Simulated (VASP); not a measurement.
**Geometry relaxation of ZnSnN₂ (part 1 of 4)**

- system: ZnSnN₂ (8 atoms in the cell)
- method: Kohn-Sham DFT of a periodic cell, PBE, VASP PAW PBE potentials, recommended, no spin polarisation (VASP 6.6.1)

The structure was built on a prototype by a generator; it need not be a known phase.

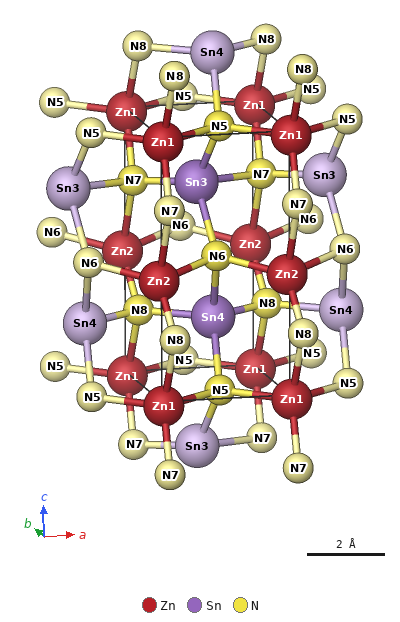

The starting structure (ball-and-stick view of the cell of the calculation, set on other vectors, seen slightly off an axis; neighbours outside the cell are drawn fainter; atoms are numbered from 1 in the order of the input). Near neighbours in the crystal (not all of them lie inside the picture): Zn has 4 N at 1.77 to 2.26 Å; Sn has 4 N at 1.87 to 2.49 Å; N has 2 Sn at 1.87 to 2.49 Å and 2 Zn at 1.77 to 2.26 Å.

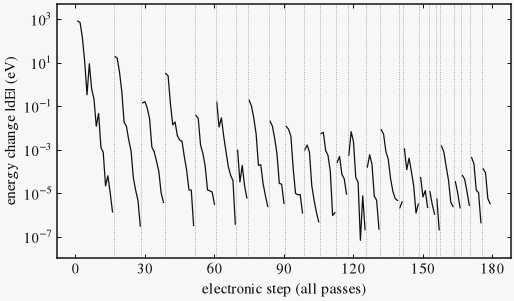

Convergence of the self-consistent field: energy change |dE| against the electronic step. Each stretch between dotted lines is the SCF of one geometry step of a relaxation. The 26 ionic steps take 2 to 16 electronic steps each. The density is held fixed in the first few steps, and dE rises again when its update begins.

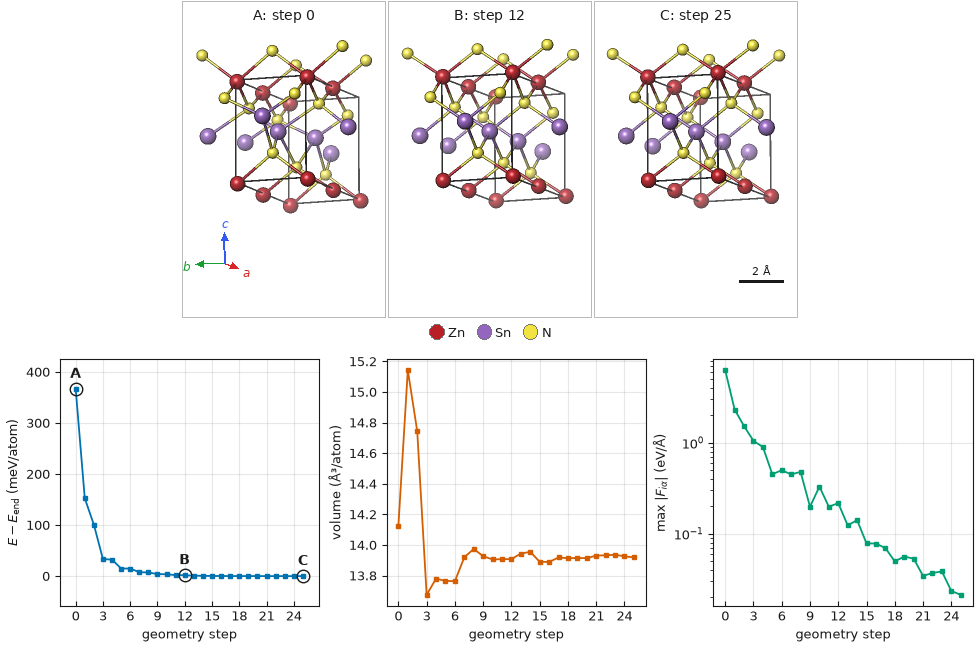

Frames of the relaxation (ball-and-stick view of the cell of the calculation, with bonded neighbours outside it, seen at an oblique angle) above the curves, on which the letters mark them (steps are counted from 0).

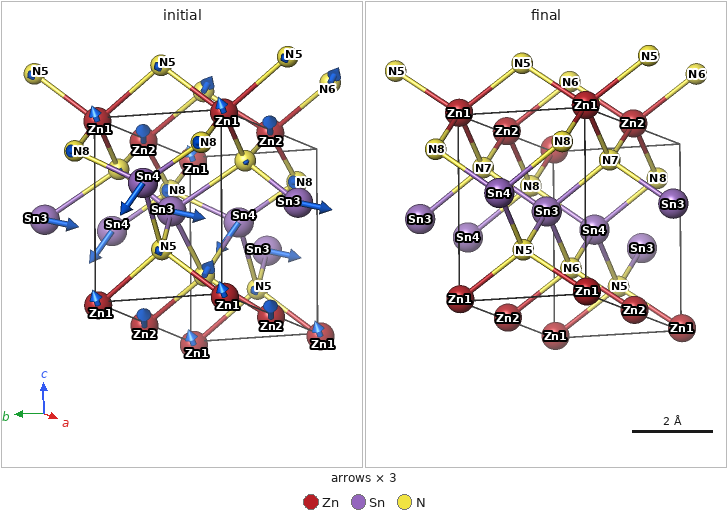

Before (left) and after (right) the relaxation, at one scale (ball-and-stick view of the cell of the calculation, with bonded neighbours outside it, seen at an oblique angle). The blue arrows give the displacements (without the part carried along by the change of the cell), magnified 3 times. Over 25 geometry steps the energy falls by 367 meV per atom. Largest force component: 6.3 eV/Å at the start, 0.021 eV/Å at the end. The largest move relative to the cell is that of Sn4, 0.34 Å. Largest moves by element: Sn 0.34 Å, Zn 0.30 Å, N 0.20 Å. The drawn cell changes as follows: a 7.004 → 6.832 Å (−2.5 %), b 3.432 → 3.420 Å (−0.3 %), c 4.703 → 4.766 Å (+1.3 %), α 90.5° → 90.0°, β 90.7° → 90.0°, γ 89.1° → 90.0°; the volume changes by −1.5 %. Among the contacts that change: Sn4–N6 2.490 → 2.098 Å, Zn2–N8 1.774 → 2.066 Å, Sn3–N7 1.870 → 2.098 Å, Sn4–N8 1.879 → 2.098 Å. Among the angles that change: N6–Zn2–N7 91.5° → 108.6°, N6–Zn2–N8 124.5° → 108.4°, Zn2–N6–Sn3 124.8° → 109.1°. The space group (tolerance 0.01 Å) goes from P1 (No. 1) to P-4m2 (No. 115). (Atoms are counted from 1 in the order of the input.)

The input that produced these results follows, with the program's output.

INCAR
```
PREC     = Normal         # precision mode
ENCUT    = 520            # plane-wave cutoff, eV
EDIFF    = 1E-5           # SCF threshold, eV
ISMEAR   = 0              # smearing method
SIGMA    = 0.15           # smearing width, eV
LREAL    = Auto         
LASPH    = T              # aspherical terms in the spheres
NELM     = 80             # most SCF steps
ALGO     = Fast           # electronic algorithm
ISIF     = 3              # what is computed and relaxed
LWAVE    = F              # write WAVECAR
LCHARG   = F              # write CHGCAR
GGA      = PE             # functional
IBRION   = 2              # ionic algorithm
NSW      = 110            # ionic steps
EDIFFG   = -0.03          # ionic threshold
ISYM     = 0            
KPAR     = 4
```

KPOINTS
```
Automatic mesh
0
Gamma
  4 7 5
```

POSCAR
```
ZnSnN2
1.0
    7.0035560500      0.0540699800     -0.0436823700
    0.0270349900      3.4315330500     -0.0144002000
   -0.0305086800     -0.0201148000      4.7028691200
Zn Sn N
2 2 4
Direct
    0.0152138200      0.9883716500      0.9862010200
    0.5420677600      0.0211566400      0.9904105400
    0.2380703100      0.5749426100      0.5256775500
    0.7575567700      0.4355845200      0.5697677300
    0.9993057400      0.4720744000      0.2621395400
    0.4861101100      0.5044160000      0.2259749500
    0.2510240500      0.0004336600      0.7760075400
    0.7415192600      0.9617210700      0.7646487900
```

Launched with:
```bash
cat potpaw_PBE.64/Zn/POTCAR potpaw_PBE.64/Sn_d/POTCAR potpaw_PBE.64/N/POTCAR > POTCAR
mpirun -np 4 vasp_std > vasp.out
```

OSZICAR
```
N       E                     dE             d eps       ncg     rms          rms(c)
DAV:   1     0.806228966796E+03    0.80623E+03   -0.34944E+04  6227   0.255E+03
DAV:   2     0.104222601877E+03   -0.70201E+03   -0.68378E+03  6146   0.639E+02
DAV:   3    -0.370305635708E+02   -0.14125E+03   -0.13812E+03  6768   0.235E+02
DAV:   4    -0.481159430421E+02   -0.11085E+02   -0.10954E+02  7348   0.689E+01
DAV:   5    -0.484504170536E+02   -0.33447E+00   -0.33321E+00  7329   0.128E+01    0.194E+01
RMM:   6    -0.395004263090E+02    0.89500E+01   -0.29854E+01  6847   0.241E+01    0.122E+01
RMM:   7    -0.401254428882E+02   -0.62502E+00   -0.97036E+00  7707   0.151E+01    0.525E+00
RMM:   8    -0.399115764802E+02    0.21387E+00   -0.88514E-01  6785   0.515E+00    0.378E+00
RMM:   9    -0.399235181698E+02   -0.11942E-01   -0.49261E-01  6933   0.367E+00    0.115E+00
RMM:  10    -0.398771428995E+02    0.46375E-01   -0.97972E-02  7633   0.205E+00    0.427E-01
RMM:  11    -0.398784221754E+02   -0.12793E-02   -0.53744E-02  7982   0.997E-01    0.183E-01
RMM:  12    -0.398791801849E+02   -0.75801E-03   -0.86673E-03  8913   0.437E-01    0.150E-01
RMM:  13    -0.398791582122E+02    0.21973E-04   -0.20700E-03  7041   0.278E-01    0.474E-02
RMM:  14    -0.398790945506E+02    0.63662E-04   -0.47607E-04  7611   0.170E-01    0.317E-02
RMM:  15    -0.398791050601E+02   -0.10509E-04   -0.17371E-04  7132   0.670E-02    0.261E-02
RMM:  16    -0.398791036729E+02    0.13872E-05   -0.31793E-05  5056   0.337E-02
   1 F= -.39879104E+02 E0= -.39877819E+02  d E =-.398791E+02
       N       E                     dE             d eps       ncg     rms          rms(c)
DAV:   1    -0.206786120748E+02    0.19200E+02   -0.37185E+03  7007   0.674E+02    0.232E+01
RMM:   2    -0.372311831367E+02   -0.16553E+02   -0.23139E+02  6750   0.109E+02    0.989E+00
RMM:   3    -0.410732338071E+02   -0.38421E+01   -0.45496E+01  6886   0.477E+01    0.694E+00
RMM:   4    -0.415594269958E+02   -0.48619E+00   -0.92563E+00  7773   0.218E+01    0.591E+00
RMM:   5    -0.415779347790E+02   -0.18508E-01   -0.26881E+00  7604   0.117E+01    0.193E+00
RMM:   6    -0.415900114663E+02   -0.12077E-01   -0.46134E-01  8615   0.432E+00    0.823E-01
RMM:   7    -0.415928436912E+02   -0.28322E-02   -0.71564E-02  8923   0.167E+00    0.381E-01
RMM:   8    -0.415937296749E+02   -0.88598E-03   -0.15461E-02  9745   0.653E-01    0.202E-01
RMM:   9    -0.415937804496E+02   -0.50775E-04   -0.21082E-03  8789   0.277E-01    0.518E-02
RMM:  10    -0.415937940410E+02   -0.13591E-04   -0.52091E-04  9345   0.129E-01    0.257E-02
RMM:  11    -0.415937987217E+02   -0.46807E-05   -0.11443E-04  6928   0.564E-02    0.121E-02
RMM:  12    -0.415937984141E+02    0.30759E-06   -0.27064E-05  3996   0.294E-02
   2 F= -.41593798E+02 E0= -.41592719E+02  d E =-.171469E+01
       N       E                     dE             d eps       ncg     rms          rms(c)
DAV:   1    -0.417351421319E+02   -0.14134E+00   -0.28154E+02  6268   0.959E+01    0.647E+00
RMM:   2    -0.418969667564E+02   -0.16182E+00   -0.89305E+00  6762   0.225E+01    0.300E+00
RMM:   3    -0.419793163669E+02   -0.82350E-01   -0.24127E+00  7167   0.107E+01    0.145E+00
RMM:   4    -0.420056153623E+02   -0.26299E-01   -0.68797E-01  7713   0.554E+00    0.135E+00
RMM:   5    -0.420069173135E+02   -0.13020E-02   -0.85595E-02  8003   0.199E+00    0.841E-01
RMM:   6    -0.420061219653E+02    0.79535E-03   -0.23997E-02  7763   0.994E-01    0.168E-01
RMM:   7    -0.420064155442E+02   -0.29358E-03   -0.72275E-03  8585   0.531E-01    0.600E-02
RMM:   8    -0.420065145743E+02   -0.99030E-04   -0.14032E-03  8700   0.188E-01    0.505E-02
RMM:   9    -0.420065247350E+02   -0.10161E-04   -0.18906E-04  7730   0.980E-02    0.148E-02
RMM:  10    -0.420065284931E+02   -0.37582E-05   -0.77909E-05  5166   0.474E-02
   3 F= -.42006528E+02 E0= -.42005360E+02  d E =-.212742E+01
       N       E                     dE             d eps       ncg     rms          rms(c)
DAV:   1    -0.451768751565E+02   -0.31704E+01   -0.22955E+02  8074   0.121E+02    0.146E+01
RMM:   2    -0.427130049086E+02    0.24639E+01   -0.22250E+01  6545   0.365E+01    0.608E+00
RMM:   3    -0.425824076413E+02    0.13060E+00   -0.53108E+00  6660   0.168E+01    0.296E+00
RMM:   4    -0.425686023456E+02    0.13805E-01   -0.17594E+00  7894   0.841E+00    0.188E+00
RMM:   5    -0.425497599483E+02    0.18842E-01   -0.34339E-01  7373   0.409E+00    0.918E-01
RMM:   6    -0.425453923320E+02    0.43676E-02   -0.78453E-02  8034   0.188E+00    0.534E-01
RMM:   7    -0.425481473142E+02   -0.27550E-02   -0.36760E-02  7045   0.103E+00    0.307E-01
RMM:   8    -0.425457086306E+02    0.24387E-02   -0.92737E-03  8026   0.675E-01    0.714E-02
RMM:   9    -0.425461869021E+02   -0.47827E-03   -0.51900E-03  7413   0.325E-01    0.863E-02
RMM:  10    -0.425460725510E+02    0.11435E-03   -0.93774E-04  8264   0.165E-01    0.472E-02
RMM:  11    -0.425460584365E+02    0.14114E-04   -0.23272E-04  7090   0.721E-02    0.295E-02
RMM:  12    -0.425460444552E+02    0.13981E-04   -0.68594E-05  6004   0.408E-02    0.121E-02
RMM:  13    -0.425460447866E+02   -0.33143E-06   -0.32437E-05  4720   0.278E-02
   4 F= -.42546045E+02 E0= -.42544957E+02  d E =-.539516E+00
       N       E                     dE             d eps       ncg     rms          rms(c)
DAV:   1    -0.425840079638E+02   -0.37964E-01   -0.27148E+00  8755   0.160E+01    0.141E+00
RMM:   2    -0.425565671271E+02    0.27441E-01   -0.19042E-01  6607   0.368E+00    0.604E-01
RMM:   3    -0.425549227464E+02    0.16444E-02   -0.45639E-02  7150   0.142E+00    0.257E-01
RMM:   4    -0.425542423027E+02    0.68044E-03   -0.11573E-02  7241   0.813E-01    0.149E-01
RMM:   5    -0.425540650670E+02    0.17724E-03   -0.28143E-03  7177   0.388E-01    0.492E-02
RMM:   6    -0.425540793482E+02   -0.14281E-04   -0.85986E-04  7994   0.196E-01    0.463E-02
RMM:   7    -0.425540921749E+02   -0.12827E-04   -0.19595E-04  6993   0.900E-02    0.255E-02
RMM:   8    -0.425540807631E+02    0.11412E-04   -0.10159E-04  6662   0.579E-02    0.145E-02
RMM:   9    -0.425540838585E+02   -0.30954E-05   -0.30101E-05  5068   0.329E-02
   5 F= -.42554084E+02 E0= -.42552993E+02  d E =-.547555E+00
       N       E                     dE             d eps       ncg     rms          rms(c)
DAV:   1    -0.427068435809E+02   -0.15276E+00   -0.46494E+01  6112   0.381E+01    0.272E+00
RMM:   2    -0.427178602401E+02   -0.11017E-01   -0.12780E+00  7323   0.892E+00    0.153E+00
RMM:   3    -0.426885907301E+02    0.29270E-01   -0.36039E-01  7269   0.404E+00    0.537E-01
RMM:   4    -0.426927318059E+02   -0.41411E-02   -0.87231E-02  8034   0.198E+00    0.429E-01
RMM:   5    -0.426935260294E+02   -0.79422E-03   -0.13858E-02  7868   0.745E-01    0.262E-01
RMM:   6    -0.426936900510E+02   -0.16402E-03   -0.31479E-03  7796   0.384E-01    0.969E-02
RMM:   7    -0.426936244333E+02    0.65618E-04   -0.10405E-03  6979   0.223E-01    0.347E-02
RMM:   8    -0.426936623020E+02   -0.37869E-04   -0.42379E-04  8133   0.105E-01    0.311E-02
RMM:   9    -0.426936626794E+02   -0.37736E-06   -0.56097E-05  6459   0.431E-02
   6 F= -.42693663E+02 E0= -.42692425E+02  d E =-.139579E+00
       N       E                     dE             d eps       ncg     rms          rms(c)
DAV:   1    -0.426946065630E+02   -0.94426E-03   -0.30483E-01  7134   0.309E+00    0.217E-01
RMM:   2    -0.426946393565E+02   -0.32793E-04   -0.82418E-03  7408   0.721E-01    0.124E-01
RMM:   3    -0.426944488669E+02    0.19049E-03   -0.24008E-03  7260   0.328E-01    0.439E-02
RMM:   4    -0.426944707530E+02   -0.21886E-04   -0.52049E-04  7771   0.155E-01    0.335E-02
RMM:   5    -0.426944767662E+02   -0.60131E-05   -0.95504E-05  6421   0.640E-02
   7 F= -.42694477E+02 E0= -.42693231E+02  d E =-.140393E+00
       N       E                     dE             d eps       ncg     rms          rms(c)
DAV:   1    -0.428832526118E+02   -0.18878E+00   -0.19221E+01  7381   0.320E+01    0.281E+00
RMM:   2    -0.427843989547E+02    0.98854E-01   -0.73452E-01  6774   0.750E+00    0.149E+00
RMM:   3    -0.427565042612E+02    0.27895E-01   -0.16562E-01  6624   0.280E+00    0.649E-01
RMM:   4    -0.427513772730E+02    0.51270E-02   -0.66460E-02  7277   0.177E+00    0.287E-01
RMM:   5    -0.427511881154E+02    0.18916E-03   -0.12389E-02  7575   0.827E-01    0.101E-01
RMM:   6    -0.427513929906E+02   -0.20488E-03   -0.34624E-03  8493   0.335E-01    0.717E-02
RMM:   7    -0.427514203077E+02   -0.27317E-04   -0.58687E-04  7718   0.156E-01    0.151E-02
RMM:   8    -0.427514280492E+02   -0.77415E-05   -0.16848E-04  7598   0.760E-02    0.114E-02
RMM:   9    -0.427514304891E+02   -0.24399E-05   -0.32102E-05  4553   0.340E-02
   8 F= -.42751430E+02 E0= -.42750149E+02  d E =-.569537E-01
       N       E                     dE             d eps       ncg     rms          rms(c)
DAV:   1    -0.427718967012E+02   -0.20469E-01   -0.23779E+00  7684   0.109E+01    0.982E-01
RMM:   2    -0.427597733584E+02    0.12123E-01   -0.90465E-02  6774   0.258E+00    0.520E-01
RMM:   3    -0.427564379423E+02    0.33354E-02   -0.21877E-02  6683   0.100E+00    0.227E-01
RMM:   4    -0.427558174314E+02    0.62051E-03   -0.79714E-03  7168   0.623E-01    0.102E-01
RMM:   5    -0.427557892586E+02    0.28173E-04   -0.16065E-03  7585   0.298E-01    0.381E-02
RMM:   6    -0.427558153377E+02   -0.26079E-04   -0.44280E-04  7447   0.119E-01    0.261E-02
RMM:   7    -0.427558187363E+02   -0.33986E-05   -0.78972E-05  6533   0.574E-02
   9 F= -.42755819E+02 E0= -.42754539E+02  d E =-.613420E-01
       N       E                     dE             d eps       ncg     rms          rms(c)
DAV:   1    -0.427675959234E+02   -0.11781E-01   -0.10393E+01  6499   0.179E+01    0.108E+00
RMM:   2    -0.427762030889E+02   -0.86072E-02   -0.24669E-01  6952   0.411E+00    0.570E-01
RMM:   3    -0.427803329179E+02   -0.41298E-02   -0.95819E-02  7411   0.194E+00    0.291E-01
RMM:   4    -0.427804634892E+02   -0.13057E-03   -0.11910E-02  7824   0.772E-01    0.225E-01
RMM:   5    -0.427804732562E+02   -0.97670E-05   -0.22369E-03  6903   0.375E-01    0.764E-02
RMM:   6    -0.427804647171E+02    0.85391E-05   -0.95448E-04  7970   0.206E-01    0.212E-02
RMM:   7    -0.427804733962E+02   -0.86791E-05   -0.26590E-04  7000   0.913E-02    0.255E-02
RMM:   8    -0.427804721480E+02    0.12482E-05   -0.47302E-05  5997   0.489E-02
  10 F= -.42780472E+02 E0= -.42779196E+02  d E =-.246534E-01
       N       E                     dE             d eps       ncg     rms          rms(c)
DAV:   1    -0.427814582410E+02   -0.98484E-03   -0.19584E+00  6965   0.783E+00    0.472E-01
RMM:   2    -0.427830923335E+02   -0.16341E-02   -0.46933E-02  6960   0.177E+00    0.251E-01
RMM:   3    -0.427838738259E+02   -0.78149E-03   -0.18572E-02  7402   0.861E-01    0.129E-01
RMM:   4    -0.427838964158E+02   -0.22590E-04   -0.22219E-03  7826   0.333E-01    0.993E-02
RMM:   5    -0.427839011892E+02   -0.47734E-05   -0.42304E-04  6710   0.167E-01    0.336E-02
RMM:   6    -0.427838998432E+02    0.13460E-05   -0.19695E-04  7920   0.929E-02    0.103E-02
RMM:   7    -0.427839003292E+02   -0.48597E-06   -0.56608E-05  5913   0.438E-02
  11 F= -.42783900E+02 E0= -.42782627E+02  d E =-.280816E-01
       N       E                     dE             d eps       ncg     rms          rms(c)
```

(Continued in part 2 of 4.)

Cost: the PBE cell relaxation behind this (8 atoms in its input) took 7.3 min of wall time on 4 MPI ranks of Intel Xeon Platinum 8488C (Sapphire Rapids). The host was shared, so the time is rough.

A closer look at the VASP input:

The output of the VASP run above holds a warning:

```
You have a (more or less) 'small supercell' and for smaller cells
it is recommended to use the reciprocal-space projection scheme!
The real-space optimization is not efficient for small cells and it
is also less accurate ...
Therefore, set LREAL=.FALSE. in the INCAR file.
```

LREAL = Auto evaluates the projectors on a real-space grid. That approximation is meant to save time in large cells, and LREAL = .FALSE. avoids its error.

The run was repeated with this line in the INCAR, and nothing else changed:

```
LREAL = .FALSE.
```

The warning no longer appears.

|  | first run | second run |
| --- | --- | --- |
| relaxed length of the first cell vector (Å) | 6.832 | 6.833 |
| relaxed length of the second cell vector (Å) | 3.420 | 3.417 |
| relaxed length of the third cell vector (Å) | 4.766 | 4.764 |

Here the values hardly move, which could only be known by checking. The table's cell vectors are those of the input file, which needn't be the axes named or drawn above.

Both runs used VASP 6.6.1, the later one in a build with local bug fixes. The second took 31 min on one core of an Intel Xeon Platinum 8259CL, on a shared host.
